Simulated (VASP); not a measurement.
**Single-point calculation, with input and output: SiH₂Cl₂**

The run: single-point calculation of SiH₂Cl₂ (5 atoms in the cell). Method and program: Kohn-Sham DFT of a periodic cell, PBE with D3(BJ), VASP PAW PBE potentials, recommended, no spin polarisation (VASP 6.6.1).

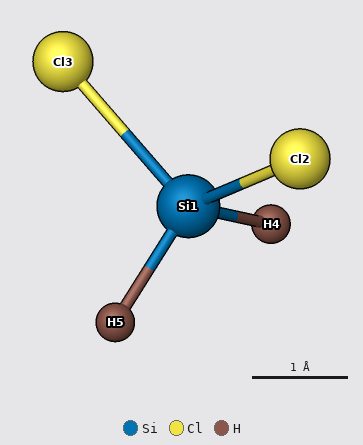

The structure as given in the input (ball-and-stick view of the molecule without its box, seen at a tilt; atoms are numbered from 1 in the order of the input).

**INCAR**
```
PREC     = Accurate       # precision mode
ENCUT    = 250            # plane-wave cutoff, eV
EDIFF    = 1E-6           # SCF threshold, eV
ISMEAR   = 0              # smearing method
SIGMA    = 0.01           # smearing width, eV
LREAL    = F              # projectors in reciprocal space
LASPH    = T              # aspherical terms in the spheres
NELM     = 100            # most SCF steps
ALGO     = Normal         # electronic algorithm
ISIF     = 2              # what is computed and relaxed
LWAVE    = F              # write WAVECAR
LCHARG   = F              # write CHGCAR
GGA      = PE             # functional
IVDW     = 12             # dispersion correction
ISYM     = 0
```

**KPOINTS**
```
regular mesh
0
Gamma
  1 1 1
```

**POSCAR**
```
SiH2Cl2                                 
1.0
   13.0062868778      0.0000000000      0.0000000000
    0.0000000000     13.5062868778      0.0000000000
    0.0000000000      0.0000000000     14.0062868778
  Si              Cl              H             
     1     2     2
Selective dynamics
Direct
     0.5004594151000035    0.5136331543000026    0.4971609763000018   F   F   F
     0.4103579674076030    0.4069474995286392    0.4348536694453302   T   T   T
     0.5827956027713556    0.4526015743900320    0.6074164374428490   T   T   T
     0.5734642084027681    0.5520482185668386    0.4248048764030066   T   T   T
     0.4328744853445132    0.5922876211080025    0.5360463605799926   T   T   T
```

Run on 4 threads of Intel Xeon @ 2.90GHz (Ice Lake), 64 GiB of memory available, shared host.

Run as:
```bash
cat potpaw_PBE.64/Si/POTCAR potpaw_PBE.64/Cl/POTCAR potpaw_PBE.64/H/POTCAR > POTCAR
mpirun -np 4 vasp_gam > vasp.out
```

**OSZICAR**
```
N       E                     dE             d eps       ncg     rms          rms(c)
DAV:   1     0.100670934323E+03    0.10067E+03   -0.36005E+03    48   0.370E+02
DAV:   2     0.157347928071E+01   -0.99097E+02   -0.97956E+02    64   0.988E+01
DAV:   3    -0.184869606261E+02   -0.20060E+02   -0.20045E+02    32   0.471E+01
DAV:   4    -0.197035302908E+02   -0.12166E+01   -0.12150E+01    48   0.133E+01
DAV:   5    -0.197099637820E+02   -0.64335E-02   -0.64318E-02    48   0.115E+00    0.116E+01
DAV:   6    -0.191138131878E+02    0.59615E+00   -0.49080E-01    40   0.383E+00    0.709E+00
DAV:   7    -0.188820159894E+02    0.23180E+00   -0.83643E-01    48   0.509E+00    0.124E+00
DAV:   8    -0.188808539140E+02    0.11621E-02   -0.96071E-02    48   0.181E+00    0.656E-01
DAV:   9    -0.188800398121E+02    0.81410E-03   -0.26560E-03    48   0.310E-01    0.360E-01
DAV:  10    -0.188804656582E+02   -0.42585E-03   -0.20967E-03    48   0.302E-01    0.189E-01
DAV:  11    -0.188805748984E+02   -0.10924E-03   -0.11937E-03    48   0.177E-01    0.647E-02
DAV:  12    -0.188814866220E+02   -0.91172E-03   -0.10978E-04    48   0.695E-02    0.437E-02
DAV:  13    -0.188833517513E+02   -0.18651E-02   -0.33445E-04    40   0.819E-02    0.377E-02
DAV:  14    -0.188843351651E+02   -0.98341E-03   -0.19267E-04    48   0.645E-02    0.168E-02
DAV:  15    -0.188854666728E+02   -0.11315E-02   -0.10812E-04    48   0.448E-02    0.715E-03
DAV:  16    -0.188859047503E+02   -0.43808E-03   -0.24194E-05    48   0.204E-02    0.719E-03
DAV:  17    -0.188862069907E+02   -0.30224E-03   -0.18251E-05    40   0.175E-02    0.398E-03
DAV:  18    -0.188863587572E+02   -0.15177E-03   -0.10663E-05    48   0.122E-02    0.243E-03
DAV:  19    -0.188864094486E+02   -0.50691E-04   -0.16202E-06    40   0.596E-03    0.931E-04
DAV:  20    -0.188864295802E+02   -0.20132E-04   -0.70612E-07    40   0.369E-03    0.133E-03
DAV:  21    -0.188864427333E+02   -0.13153E-04   -0.48299E-07    40   0.341E-03    0.790E-04
DAV:  22    -0.188864446160E+02   -0.18827E-05   -0.94402E-08    40   0.146E-03    0.509E-04
DAV:  23    -0.188864478668E+02   -0.32508E-05   -0.75915E-08    40   0.142E-03    0.371E-04
DAV:  24    -0.188864487906E+02   -0.92380E-06   -0.16103E-08    40   0.676E-04
   1 F= -.19009095E+02 E0= -.19009095E+02  d E =-.221810E-50
```

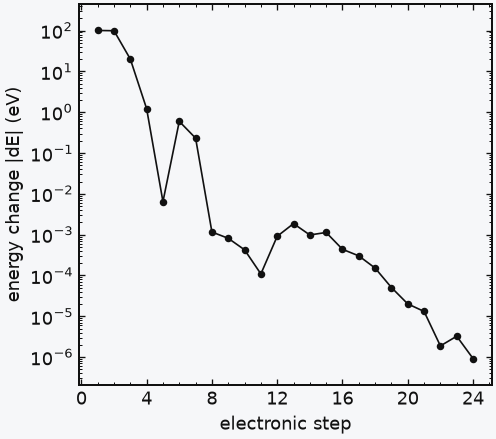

Convergence of the self-consistent field: energy change |dE| against the electronic step. It takes 24 electronic steps. The density is held fixed in the first few steps, and dE rises again when its update begins.

**Parts of OUTCAR**
```
PREC = Accurate
   ENCUT = 250
   EDIFF = 1E-6
   ISMEAR = 0
   LREAL = F
   LASPH = T
   NELM = 100
   ISIF = 2
   GGA = PE
   IVDW = 12
   ISYM = 0
 IVDW          = 12
 VDW_S6        =  1.00000000  s6, scaling of the dipole-dipole dispersion
 VDW_S8        =  0.78750002  s8, scaling of the dipole-quadrupole dispersion
 VDW_A1        =  0.42890000  a1, scaling of the critical radii
 VDW_A2        =  4.44070005  a2, offset of the critical radii
 VDW_RADIUS    = 50.20216178  two-body interaction cutoff (in Angstroms)
 VDW_CNRADIUS  = 21.16708996  CN, coordination number cutoff (in Angstroms)

 ion  position               nearest neighbor table
   1  0.500  0.514  0.497-   4 1.48   5 1.48   3 2.05   2 2.05
   2  0.410  0.407  0.435-   1 2.05
   3  0.583  0.453  0.607-   1 2.05
   4  0.573  0.552  0.425-   1 1.48
   5  0.433  0.592  0.536-   1 1.48

IMPORTANT INFORMATION: All symmetrisations will be switched off!
NOSYMM: (Re-)initialisation of all symmetry stuff for point group C_1.

----------------------------------------------------------------------------------------

                                     Primitive cell

  volume of cell :    2460.4374

  direct lattice vectors                    reciprocal lattice vectors
    13.006286878  0.000000000  0.000000000     0.076885894  0.000000000  0.000000000
     0.000000000 13.506286878  0.000000000     0.000000000  0.074039594  0.000000000
     0.000000000  0.000000000 14.006286878     0.000000000  0.000000000  0.071396510

  length of vectors
    13.006286878 13.506286878 14.006286878     0.076885894  0.074039594  0.071396510

  position of ions in fractional coordinates (direct lattice)
     0.500459415  0.513633154  0.497160976
     0.410357967  0.406947500  0.434853669
     0.582795603  0.452601574  0.607416437
     0.573464208  0.552048219  0.424804876
     0.432874485  0.592287621  0.536046361

  ion indices of the primitive-cell ions
   primitive index   ion index
                 1           1
                 2           2
                 3           3
                 4           4
                 5           5

----------------------------------------------------------------------------------------

 KPOINTS: regular mesh

Automatic generation of k-mesh.
 Grid dimensions read from file:
 generate k-points for:    1    1    1

 Generating k-lattice:

  Cartesian coordinates                     Fractional coordinates (reciprocal lattice)
     0.076885894  0.000000000  0.000000000     1.000000000  0.000000000  0.000000000
     0.000000000  0.074039594  0.000000000     0.000000000  1.000000000  0.000000000
     0.000000000  0.000000000  0.071396510     0.000000000  0.000000000  1.000000000

  Length of vectors
     0.076885894  0.074039594  0.071396510

  Shift w.r.t. Gamma in fractional coordinates (k-lattice)
     0.000000000  0.000000000  0.000000000

 Subroutine IBZKPT returns following result:
 ===========================================

 Found      1 irreducible k-points:

 Following reciprocal coordinates:
            Coordinates               Weight
  0.000000  0.000000  0.000000      1.000000
   k-points           NKPTS =      1   k-points in BZ     NKDIM =      1   number of bands    NBANDS=     16
   number of dos      NEDOS =    301   number of ions     NIONS =      5
   total plane-waves  NPLWV = 352800
   dimension x,y,z NGX =    70 NGY =   70 NGZ =   72
   dimension x,y,z NGXF=   140 NGYF=  140 NGZF=  144
   ions per type =               1   2   2
   NGX,Y,Z   is equivalent  to a cutoff of   8.95,  8.62,  8.55 a.u.
   NGXF,Y,Z  is equivalent  to a cutoff of  17.89, 17.23, 17.09 a.u.
 SYSTEM =  unknown system
   PREC   = accura    normal or accurate (medium, high low for compatibility)
   ISTART =      0    job   : 0-new  1-cont  2-samecut
   ICHARG =      2    charge: 1-file 2-atom 10-const
   ISPIN  =      1    spin polarized calculation?
   LNONCOLLINEAR =      F non collinear calculations
   LSORBIT =      F    spin-orbit coupling
   LASPH  =      T    aspherical Exc in radial PAW
   ENCUT  =  250.0 eV  18.37 Ry    4.29 a.u.  16.77 17.41 18.06*2*pi/ulx,y,z
   NELM   =    100;   NELMIN=  2; NELMDL= -5     # of ELM steps
   EDIFF  = 0.1E-05   stopping-criterion for ELM
   LREAL  =      F    real-space projection
   EDIFFG = 0.1E-04   stopping-criterion for IOM
   NSW    =      0    number of steps for IOM
   IBRION =     -1    ionic relax: 0-MD 1-quasi-New 2-CG
   NFREE  =      0    steps in history (QN), initial steepest desc. (CG)
   ISIF   =      2    stress and relaxation
   ISYM   =      0    0-nonsym 1-usesym 2-fastsym
   POTIM  = 0.5000    time-step for ionic-motion
   TEBEG  =    0.0;   TEEND  =   0.0 temperature during run
   PSTRESS=    0.0 pullay stress
   NELECT =      20.0000    total number of electrons
   NUPDOWN=      -1.0000    fix difference up-down
   EMIN   =  10.00;   EMAX   =-10.00  energy-range for DOS
   EFERMI =   0.00;   METHOD = LEGACY
   ISMEAR =     0;   SIGMA  =   0.01  broadening in eV -4-tet -1-fermi 0-gaus
   EFERMI_NEDOS =   21; number of points for ismear=-14 and -15
   IALGO  =     38    algorithm
   IMIX   =      4    mixing-type and parameters
     AMIX     =   0.40;   BMIX     =  1.00
     AMIX_MAG =   1.60;   BMIX_MAG =  1.00
  volume/ion in A,a.u.               =     492.09      3320.77
  Fermi-wavevector in a.u.,A,eV,Ry     =   0.329165  0.622032  1.474189  0.108350
  Thomas-Fermi vector in A             =   1.223379
   LORBIT       =      0    0 simple, 1 ext, 2 COOP (PROOUT), +10 PAW based schemes
   GGA     = PE    functional components
   LHFCALC =     F    Hartree Fock is set to
   AEXX    =    0.0000 exact exchange contribution
   IVDW    =    12    specifies the selected vdW correction
   LEPSILON=     F    determine dielectric tensor
   LRPA    =     F    only Hartree local field effects (RPA)
 non-spin polarized calculation
 Gauss-broadening in eV      SIGMA  =   0.01
  energy-cutoff  :      250.00
  volume of cell :     2460.44
 maximum number of plane-waves:     11036
 NGX is ok and might be reduce to    70
   NGX = 33   NGY = 35   NGZ = 37

 number of electron      20.0000005 magnetization

 Free energy of the ion-electron system (eV)
  ---------------------------------------------------
  ext. energy  EPLUGINS =         0.00000000
  ---------------------------------------------------
  free energy    TOTEN  =       -18.88644879 eV

  energy without entropy =      -18.88644879  energy(sigma->0) =      -18.88644879

 E-fermi :  -7.3988     XC(G=0):  -0.6229

 val. band max:       -7.5043343607   @ k =   0.0000   0.0000   0.0000
 cond. band min:      -0.9681508166   @ k =   0.0000   0.0000   0.0000
 fundamental gap:      6.5361835441
 Fermi energy:        -7.3987608546

 k-point     1 :       0.0000    0.0000    0.0000
  band No.  band energies     occupation
      1     -21.1288      2.00000
      2     -20.5464      2.00000
      3     -13.4721      2.00000
      4     -10.0779      2.00000
      5      -9.8883      2.00000
      6      -9.7638      2.00000
      7      -8.1894      2.00000
      8      -8.0520      2.00000
      9      -7.8009      2.00000
     10      -7.5043      2.00000
     11      -0.9682      0.00000
     12      -0.8045      0.00000
     13      -0.4412      0.00000
     14       0.1850      0.00000
     15       0.3694      0.00000
     16       0.6909      0.00000

------------------------ aborting loop because EDIFF is reached ----------------------------------------

 Edisp (eV)   -0.12265

 E8    (eV) :    -0.0468

  FORCE on cell =-STRESS in cart. coord.  units (eV):
  Direction    XX          YY          ZZ          XY          YZ          ZX
  --------------------------------------------------------------------------------------
  -------------------------------------------------------------------------------------
  Total      -1.49858    -1.61849    -1.53400    -0.02190     0.03994    -0.05123
  in kB      -0.97584    -1.05392    -0.99890    -0.01426     0.02601    -0.03336
  external pressure =       -1.01 kB  Pullay stress =        0.00 kB

 VOLUME and BASIS-vectors are now :
 -----------------------------------------------------------------------------
  energy-cutoff  :      250.00
  volume of cell :     2460.44
      direct lattice vectors                 reciprocal lattice vectors
    13.006286878  0.000000000  0.000000000     0.076885894  0.000000000  0.000000000
     0.000000000 13.506286878  0.000000000     0.000000000  0.074039594  0.000000000
     0.000000000  0.000000000 14.006286878     0.000000000  0.000000000  0.071396510

 POSITION                                       TOTAL-FORCE (eV/Angst)
 -----------------------------------------------------------------------------------
      6.50912      6.93728      6.96338        -0.005657     -0.119751      0.036773
      5.33723      5.49635      6.09069        -0.019794      0.002668     -0.022654
      7.58001      6.11297      8.50765         0.019709      0.013527      0.017521
      7.45864      7.45612      5.94994         0.093767      0.024556     -0.092801
      5.63009      7.99961      7.50802        -0.088024      0.079001      0.061161
 -----------------------------------------------------------------------------------
    total drift:                               -0.000217     -0.000851      0.000281

  FREE ENERGIE OF THE ION-ELECTRON SYSTEM (eV)
  ---------------------------------------------------
  free  energy   TOTEN  =       -19.0090948944 eV

  energy  without entropy=      -19.0090948944  energy(sigma->0) =      -19.00909489
```

**CONTCAR**
```
SiH2Cl2
   1.00000000000000
    13.0062868777999991    0.0000000000000000    0.0000000000000000
     0.0000000000000000   13.5062868777999991    0.0000000000000000
     0.0000000000000000    0.0000000000000000   14.0062868777999991
  Si              Cl              H
     1     2     2
Selective dynamics
Direct
     0.5004594151000035    0.5136331543000026    0.4971609763000018   F   F   F
     0.4103579674076059    0.4069474995286413    0.4348536694453315   T   T   T
     0.5827956027713554    0.4526015743900302    0.6074164374428506   T   T   T
     0.5734642084027683    0.5520482185668385    0.4248048764030088   T   T   T
     0.4328744853445130    0.5922876211079995    0.5360463605799950   T   T   T

  0.00000000E+00  0.00000000E+00  0.00000000E+00
  0.00000000E+00  0.00000000E+00  0.00000000E+00
  0.00000000E+00  0.00000000E+00  0.00000000E+00
  0.00000000E+00  0.00000000E+00  0.00000000E+00
  0.00000000E+00  0.00000000E+00  0.00000000E+00
```

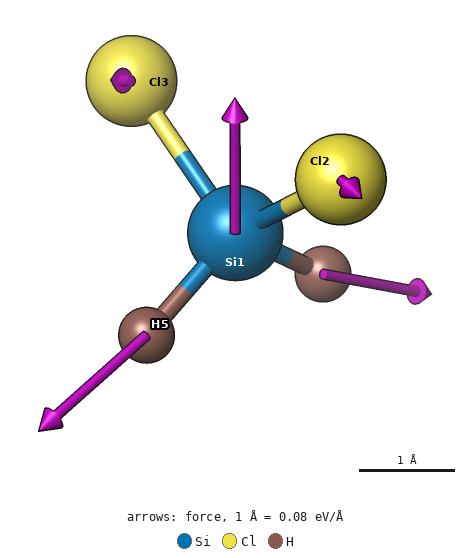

Forces on the atoms as pink arrows (ball-and-stick view of the molecule without its box, seen at a tilt; atoms are numbered from 1 in the order of the input). The largest act on H4, H5 (0.13 eV/Å); Si1 (0.13 eV/Å). The geometry is not a stationary point of this energy.

**Summary**

| quantity | value |
| --- | --- |
| outcome | converged |
| electrons treated | 20 |
| free energy | −19.0091 eV |
| dispersion energy | −0.1226 eV |
| Fermi energy | −7.399 eV |
| gap on the k-point mesh | 6.54 eV |
| largest force (length of the vector), held atoms and coordinates included | 0.134 eV/Å |
| wall time | 14 s (CPU time 54 s) |
| peak memory | 0.3 GiB |

In VASP's log, the TOTEN of an electronic step leaves out the dispersion correction, which the final TOTEN includes.

Refining the calculation:

There is a fault in the input of the VASP run above. ENCUT = 250 eV lies below the default cutoff (ENMAX) of the Cl potential. An incomplete basis shows most in the stress, where it acts as a false pressure (Pulay stress), and so also in a relaxed cell. The usual choice for stresses is about 1.3 times the largest ENMAX.

So the calculation was run again with this line in the INCAR, all else as before:

```
ENCUT = 340
```

|  | first run | second run |
| --- | --- | --- |
| pressure (GPa) | -0.10 | -0.02 |
| gap on the k mesh (eV) | 6.54 | 6.54 |
| largest force on an atom, counting any that are held fixed (eV/Å) | 0.134 | 0.039 |

With the change the largest force falls by 0.095 eV/Å. As far as this setting goes, the second run's values are the better ones. The other settings and the input cell are as before, and weren't tested.

Both runs used VASP 6.6.1, the later one in a build with local bug fixes that don't change this comparison. The second took 86 s on one core of an Intel Xeon 6975P-C, on a shared host.
